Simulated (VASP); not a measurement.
**AlGaN$_{2}$: geometry relaxation (part 2 of 5)**

AlGaN$_{2}$ (interface cell, 16 atoms in the cell); Kohn-Sham DFT of a periodic cell, LDA, VASP PAW LDA potentials, recommended, no spin polarisation (VASP 6.6.1); cutoff 220 eV, 3×2×1 k-mesh, Gaussian smearing of 0.05 eV. 

Geometry of the input (Å; fractional positions):
```
3.1378  0.0000  0.0000
0.0000  4.4375  0.0000
-0.0000  0.0000  12.5552
Al 0.0000  0.0000  0.0000
Al 0.5000  0.5000  0.1207
Al -0.0000  0.0000  0.2414
Al 0.5000  0.5000  0.3621
N  -0.0000  0.2500  0.1207
N  0.5000  0.7500  -0.0000
N  -0.0000  0.2500  0.3621
N  0.5000  0.7500  0.2414
N  -0.0000  0.2500  0.6121
N  0.5000  0.7500  0.4828
N  -0.0000  0.2500  0.8707
N  0.5000  0.7500  0.7414
Ga -0.0000  0.0000  0.4828
Ga 0.5000  0.5000  0.6121
Ga -0.0000  0.0000  0.7414
Ga 0.5000  0.5000  0.8707
```

**OSZICAR, continued**
```
  14 F= -.12406828E+03 E0= -.12406828E+03  d E =-.106641E-02
       N       E                     dE             d eps       ncg     rms          rms(c)
DAV:   1    -0.124068277853E+03   -0.12544E-05   -0.17004E-04   632   0.673E-02    0.555E-03
DAV:   2    -0.124068278003E+03   -0.14999E-06   -0.87034E-06   616   0.233E-02
  15 F= -.12406828E+03 E0= -.12406828E+03  d E =-.106790E-02
       N       E                     dE             d eps       ncg     rms          rms(c)
DAV:   1    -0.124068876984E+03   -0.59913E-03   -0.16745E-01   512   0.181E+00    0.788E-02
DAV:   2    -0.124069271495E+03   -0.39451E-03   -0.44912E-03   672   0.345E-01    0.343E-02
DAV:   3    -0.124069257708E+03    0.13787E-04   -0.16524E-04   696   0.829E-02    0.177E-02
DAV:   4    -0.124069252488E+03    0.52206E-05   -0.34655E-05   632   0.799E-02    0.478E-03
DAV:   5    -0.124069252971E+03   -0.48356E-06   -0.94792E-06   584   0.399E-02
  16 F= -.12406925E+03 E0= -.12406925E+03  d E =-.974968E-03
       N       E                     dE             d eps       ncg     rms          rms(c)
DAV:   1    -0.124069345182E+03   -0.92694E-04   -0.24392E-01   512   0.219E+00    0.959E-02
DAV:   2    -0.124069927787E+03   -0.58261E-03   -0.66123E-03   672   0.419E-01    0.415E-02
DAV:   3    -0.124069908496E+03    0.19291E-04   -0.24216E-04   704   0.106E-01    0.215E-02
DAV:   4    -0.124069901041E+03    0.74551E-05   -0.51686E-05   680   0.977E-02    0.593E-03
DAV:   5    -0.124069901710E+03   -0.66891E-06   -0.13784E-05   616   0.487E-02    0.458E-03
DAV:   6    -0.124069901783E+03   -0.73140E-07   -0.30557E-06   448   0.123E-02
  17 F= -.12406990E+03 E0= -.12406990E+03  d E =-.162378E-02
       N       E                     dE             d eps       ncg     rms          rms(c)
DAV:   1    -0.124067229913E+03    0.26718E-02   -0.97433E-01   512   0.438E+00    0.191E-01
DAV:   2    -0.124069618790E+03   -0.23889E-02   -0.27059E-02   672   0.850E-01    0.826E-02
DAV:   3    -0.124069542374E+03    0.76417E-04   -0.98388E-04   720   0.219E-01    0.432E-02
DAV:   4    -0.124069511355E+03    0.31018E-04   -0.20975E-04   656   0.204E-01    0.117E-02
DAV:   5    -0.124069514445E+03   -0.30895E-05   -0.59127E-05   656   0.986E-02    0.913E-03
DAV:   6    -0.124069514884E+03   -0.43969E-06   -0.14028E-05   648   0.249E-02    0.408E-03
DAV:   7    -0.124069514818E+03    0.66875E-07   -0.14415E-06   352   0.131E-02
  18 F= -.12406951E+03 E0= -.12406951E+03  d E =-.123681E-02
       N       E                     dE             d eps       ncg     rms          rms(c)
DAV:   1    -0.124069032483E+03    0.48240E-03   -0.44456E-01   512   0.296E+00    0.128E-01
DAV:   2    -0.124070069712E+03   -0.10372E-02   -0.11799E-02   664   0.561E-01    0.556E-02
DAV:   3    -0.124070034858E+03    0.34854E-04   -0.45496E-04   688   0.145E-01    0.283E-02
DAV:   4    -0.124070021349E+03    0.13510E-04   -0.92990E-05   656   0.144E-01    0.779E-03
DAV:   5    -0.124070022708E+03   -0.13595E-05   -0.25819E-05   656   0.669E-02    0.612E-03
DAV:   6    -0.124070022957E+03   -0.24870E-06   -0.66965E-06   592   0.139E-02
  19 F= -.12407002E+03 E0= -.12407002E+03  d E =-.174495E-02
       N       E                     dE             d eps       ncg     rms          rms(c)
DAV:   1    -0.124070478567E+03   -0.45586E-03   -0.10429E-01   512   0.143E+00    0.644E-02
DAV:   2    -0.124070717627E+03   -0.23906E-03   -0.27666E-03   680   0.271E-01    0.274E-02
DAV:   3    -0.124070708289E+03    0.93376E-05   -0.12403E-04   656   0.711E-02    0.136E-02
DAV:   4    -0.124070704336E+03    0.39528E-05   -0.22222E-05   680   0.789E-02    0.368E-03
DAV:   5    -0.124070705087E+03   -0.75066E-06   -0.10868E-05   624   0.333E-02    0.354E-03
DAV:   6    -0.124070705096E+03   -0.95206E-08   -0.16517E-06   408   0.932E-03
  20 F= -.12407071E+03 E0= -.12407071E+03  d E =-.682140E-03
       N       E                     dE             d eps       ncg     rms          rms(c)
DAV:   1    -0.124070153839E+03    0.55125E-03   -0.54071E-01   512   0.326E+00    0.148E-01
DAV:   2    -0.124071429067E+03   -0.12752E-02   -0.14696E-02   688   0.625E-01    0.626E-02
DAV:   3    -0.124071378383E+03    0.50683E-04   -0.62149E-04   672   0.170E-01    0.314E-02
DAV:   4    -0.124071358546E+03    0.19838E-04   -0.11394E-04   696   0.187E-01    0.868E-03
DAV:   5    -0.124071362358E+03   -0.38118E-05   -0.55563E-05   664   0.749E-02    0.786E-03
DAV:   6    -0.124071362394E+03   -0.36272E-07   -0.86239E-06   600   0.195E-02
  21 F= -.12407136E+03 E0= -.12407136E+03  d E =-.133944E-02
       N       E                     dE             d eps       ncg     rms          rms(c)
DAV:   1    -0.124071519385E+03   -0.15703E-03   -0.46213E-02   512   0.919E-01    0.507E-02
DAV:   2    -0.124071647702E+03   -0.12832E-03   -0.14940E-03   688   0.192E-01    0.225E-02
DAV:   3    -0.124071640758E+03    0.69436E-05   -0.58523E-05   656   0.805E-02    0.113E-02
DAV:   4    -0.124071639254E+03    0.15042E-05   -0.17169E-05   640   0.462E-02    0.374E-03
DAV:   5    -0.124071639404E+03   -0.14981E-06   -0.39163E-06   480   0.304E-02
  22 F= -.12407164E+03 E0= -.12407164E+03  d E =-.277010E-03
       N       E                     dE             d eps       ncg     rms          rms(c)
DAV:   1    -0.124071643908E+03   -0.46544E-05   -0.18572E-02   512   0.583E-01    0.327E-02
DAV:   2    -0.124071696080E+03   -0.52172E-04   -0.60457E-04   688   0.115E-01    0.144E-02
DAV:   3    -0.124071693120E+03    0.29600E-05   -0.20911E-05   632   0.373E-02    0.721E-03
DAV:   4    -0.124071692544E+03    0.57582E-06   -0.62267E-06   568   0.214E-02
  23 F= -.12407169E+03 E0= -.12407169E+03  d E =-.330150E-03
       N       E                     dE             d eps       ncg     rms          rms(c)
DAV:   1    -0.124071735364E+03   -0.42244E-04   -0.10834E-02   544   0.528E-01    0.403E-02
DAV:   2    -0.124071753937E+03   -0.18573E-04   -0.52786E-04   616   0.196E-01    0.189E-02
DAV:   3    -0.124071748097E+03    0.58393E-05   -0.56601E-05   696   0.613E-02    0.794E-03
DAV:   4    -0.124071746981E+03    0.11168E-05   -0.11137E-05   728   0.542E-02    0.270E-03
DAV:   5    -0.124071747235E+03   -0.25448E-06   -0.46985E-06   496   0.214E-02
  24 F= -.12407175E+03 E0= -.12407175E+03  d E =-.546909E-04
```

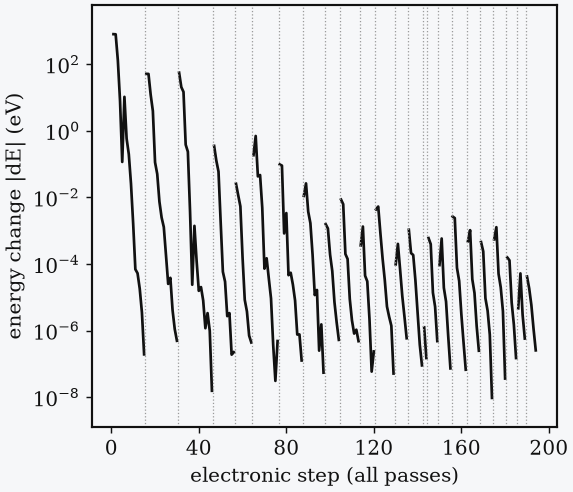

*Convergence of the self-consistent field: energy change |dE| against the electronic step. Each stretch between dotted lines is the SCF of one geometry step of a relaxation.*

The 24 ionic steps take 2 to 16 electronic steps each. The density is held fixed in the first few steps, and dE rises again when its update begins.

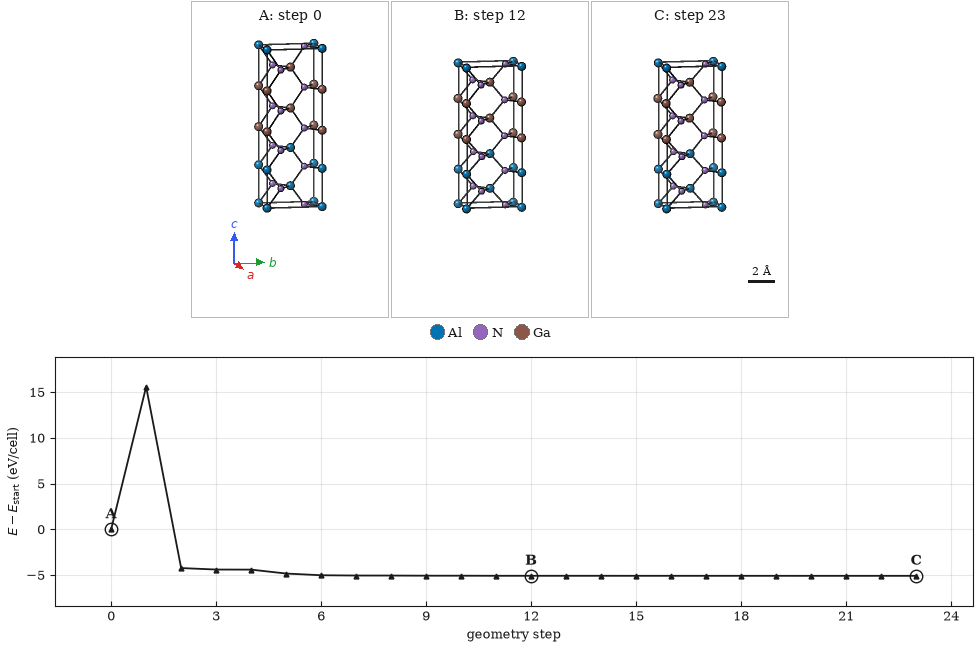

*Frames of the relaxation (ball-and-stick view of the cell of the calculation, seen slightly off an axis) above the curves, on which the letters mark them (steps are counted from 0).*

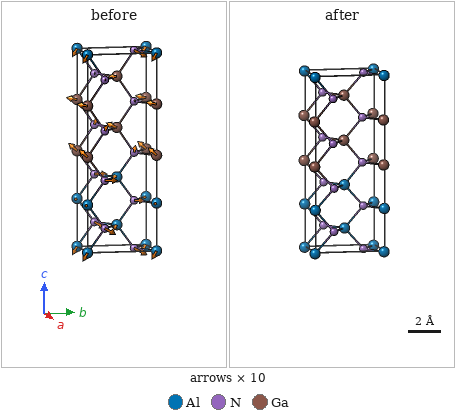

*Before (left) and after (right) the relaxation, at one scale (ball-and-stick view of the cell of the calculation, seen slightly off an axis). The orange arrows give the displacements (without the part carried along by the change of the cell), magnified 10 times.*

The atom that moves furthest relative to the cell is N6 (0.100 Å). Largest moves by element: N 0.100 Å, Ga 0.079 Å, Al 0.066 Å. Cell: a stays at 3.138 Å, b stays at 4.437 Å, c 12.555 → 11.178 Å (−11.0 %). Volume −11.0 %. Among the contacts that change: Al1–N11 1.966 → 1.806 Å, N10–Ga14 1.966 → 1.861 Å, N6–Ga16 1.966 → 1.882 Å, Al4–N10 1.878 → 1.806 Å. Among the angles that change: Al2–N6–Ga16 109.4° → 96.3°, N6–Ga16–N12 111.3° → 98.6°, N9–Ga15–N11 111.3° → 100.0°. After 23 geometry steps the energy has fallen by 5.080 eV per cell of the calculation. Largest force component: 1.2 eV/Å at the start, 0.012 eV/Å at the end. (Atoms are counted from 1 in the order of the input.)

**Parts of OUTCAR**
```
EDIFF = 1E-6
   EDIFFG = -0.02
   ENCUT = 220
   IBRION = 2
   ISIF = 3
   ISMEAR = 0
   LASPH = True
   LREAL = False
   NELM = 60
   NSW = 60
   PREC = Accurate

 ion  position               nearest neighbor table
   1  0.000  0.000  0.000-   5 1.88   6 1.92   6 1.92  11 1.97   3 3.03   2 3.11   2 3.11   2 3.11
                             2 3.11
   2  0.500  0.500  0.121-   6 1.88   8 1.88   5 1.92   5 1.92   4 3.03   3 3.11   1 3.11   3 3.11
                             1 3.11   3 3.11   1 3.11   1 3.11   3 3.11  16 3.14
   3  0.000  0.000  0.241-   7 1.88   5 1.88   8 1.92   8 1.92  13 3.03   1 3.03   4 3.11   4 3.11
                             4 3.11   4 3.11   2 3.11   2 3.11   2 3.11   2 3.11
   4  0.500  0.500  0.362-  10 1.88   8 1.88   7 1.92   7 1.92   2 3.03  13 3.11  13 3.11  13 3.11
                            13 3.11   3 3.11   3 3.11   3 3.11   3 3.11  14 3.14
   5  0.000  0.250  0.121-   1 1.88   3 1.88   2 1.92   2 1.92
   6  0.500  0.750  0.000-   2 1.88   1 1.92   1 1.92  16 1.97
   7  0.000  0.250  0.362-  13 1.88   3 1.88   4 1.92   4 1.92
   8  0.500  0.750  0.241-   4 1.88   2 1.88   3 1.92   3 1.92
   9  0.000  0.250  0.612-  14 1.92  14 1.92  15 1.97  13 1.97
  10  0.500  0.750  0.483-   4 1.88  13 1.92  13 1.92  14 1.97
  11  0.000  0.250  0.871-  16 1.92  16 1.92   1 1.97  15 1.97
  12  0.500  0.750  0.741-  15 1.92  15 1.92  16 1.97  14 1.97
  13  0.000  0.000  0.483-   7 1.88  10 1.92  10 1.92   9 1.97   3 3.03   4 3.11   4 3.11   4 3.11
                             4 3.11
  14  0.500  0.500  0.612-   9 1.92   9 1.92  12 1.97  10 1.97   4 3.14
  15  0.000  0.000  0.741-  12 1.92  12 1.92  11 1.97   9 1.97
  16  0.500  0.500  0.871-  11 1.92  11 1.92  12 1.97   6 1.97   2 3.14

  LATTYP: Found a simple orthorhombic cell.
 ALAT       =     3.1377822191
 B/A-ratio  =     1.4142135624
 C/A-ratio  =     4.0012954320

  Lattice vectors:

 A1 = (   3.1377822191,   0.0000000000,   0.0000000000)
 A2 = (   0.0000000000,   4.4374941700,   0.0000000000)
 A3 = (   0.0000000000,   0.0000000000,  12.5551936599)

Analysis of symmetry for initial positions (statically):
=====================================================================
 Subroutine PRICEL returns:
 Original cell was already a primitive cell.

 Routine SETGRP: Setting up the symmetry group for a
 simple orthorhombic supercell.

 Subroutine GETGRP returns: Found  2 space group operations
 (whereof  2 operations were pure point group operations)
 out of a pool of  8 trial point group operations.

The static configuration has the point symmetry C_1h.

Analysis of symmetry for dynamics (positions and initial velocities):
=====================================================================
 Subroutine PRICEL returns:
 Original cell was already a primitive cell.

 Routine SETGRP: Setting up the symmetry group for a
 simple orthorhombic supercell.

 Subroutine GETGRP returns: Found  2 space group operations
 (whereof  2 operations were pure point group operations)
 out of a pool of  8 trial point group operations.

The dynamic configuration has the point symmetry C_1h.

 Subroutine INISYM returns: Found  2 space group operations
 (whereof  2 operations are pure point group operations),
 and found     1 'primitive' translations

----------------------------------------------------------------------------------------

                                     Primitive cell

  volume of cell :     174.8171

  direct lattice vectors                    reciprocal lattice vectors
     3.137782219  0.000000000  0.000000000     0.318696433  0.000000000  0.000000000
     0.000000000  4.437494170  0.000000000     0.000000000  0.225352409  0.000000000
     0.000000000  0.000000000 12.555193660     0.000000000  0.000000000  0.079648313

  length of vectors
     3.137782219  4.437494170 12.555193660     0.318696433  0.225352409  0.079648313

  position of ions in fractional coordinates (direct lattice)
     0.000000000  0.000000000  0.000000000
     0.500000000  0.500000000  0.120693868
     0.000000000  0.000000000  0.241387735
     0.500000000  0.500000000  0.362081602
     0.000000000  0.250000000  0.120693868
     0.500000000  0.750000000  0.000000000
     0.000000000  0.250000000  0.362081602
     0.500000000  0.750000000  0.241387735
     0.000000000  0.250000000  0.612081602
     0.500000000  0.750000000  0.482775470
     0.000000000  0.250000000  0.870693868
     0.500000000  0.750000000  0.741387735
     0.000000000  0.000000000  0.482775470
     0.500000000  0.500000000  0.612081602
     0.000000000  0.000000000  0.741387735
     0.500000000  0.500000000  0.870693868

  ion indices of the primitive-cell ions
   primitive index   ion index
                 1           1
                 2           2
                 3           3
                 4           4
                 5           5
                 6           6
                 7           7
                 8           8
                 9           9
                10          10
                11          11
                12          12
                13          13
                14          14
                15          15
                16          16

----------------------------------------------------------------------------------------

 KPOINTS: k-points

Automatic generation of k-mesh.
 Grid dimensions read from file:
 generate k-points for:    3    2    1

 Generating k-lattice:

  Cartesian coordinates                     Fractional coordinates (reciprocal lattice)
     0.106232144  0.000000000  0.000000000     0.333333333  0.000000000  0.000000000
     0.000000000  0.112676204  0.000000000     0.000000000  0.500000000  0.000000000
     0.000000000  0.000000000  0.079648313     0.000000000  0.000000000  1.000000000

  Length of vectors
     0.106232144  0.112676204  0.079648313

  Shift w.r.t. Gamma in fractional coordinates (k-lattice)
     0.000000000  0.000000000  0.000000000

 Subroutine IBZKPT returns following result:
 ===========================================

 Found      4 irreducible k-points:

 Following reciprocal coordinates:
            Coordinates               Weight
  0.000000  0.000000  0.000000      1.000000
  0.333333  0.000000  0.000000      2.000000
  0.000000  0.500000  0.000000      1.000000
  0.333333  0.500000  0.000000      2.000000
```

(Continued in part 3 of 5.)

Time and hardware: the LDA cell relaxation behind this (16 atoms in its input) took 22 s (wall time) on 8 MPI ranks of Intel Xeon 6975P-C (Granite Rapids). Command: `mpirun -np 8 vasp_std > vasp.out`. The host was shared with other jobs, which can slow a run.

Follow-up:

There is a fault in the input of the VASP run above. ENCUT = 220 eV lies below the default cutoff (ENMAX) of the N potential. An incomplete basis shows most in the stress, where it acts as a false pressure (Pulay stress), and so also in a relaxed cell. The usual choice for stresses is about 1.3 times the largest ENMAX.

So the calculation was run again with this line in the INCAR, all else as before:

```
ENCUT = 520
```

|  | first run | second run |
| --- | --- | --- |
| relaxed volume per atom (Å³) | 9.73 | 10.81 |
| relaxed length of the third cell vector (Å) | 11.178 | 12.419 |
| gap on the k mesh (eV) | 2.30 | 2.58 |

With the change the relaxed volume per atom grows by 1.08 Å³ (11 %) and the gap rises by 0.28 eV. As far as this setting goes, the second run's values are the better ones. The other settings and the input cell are as before, and weren't tested. Both runs hold part of the cell fixed (LATTICE_CONSTRAINTS).

Both runs used VASP 6.6.1, the later one in a build with local bug fixes that don't change this comparison. The second took 5.3 min on one core of an Intel Xeon 6975P-C, on a shared host.
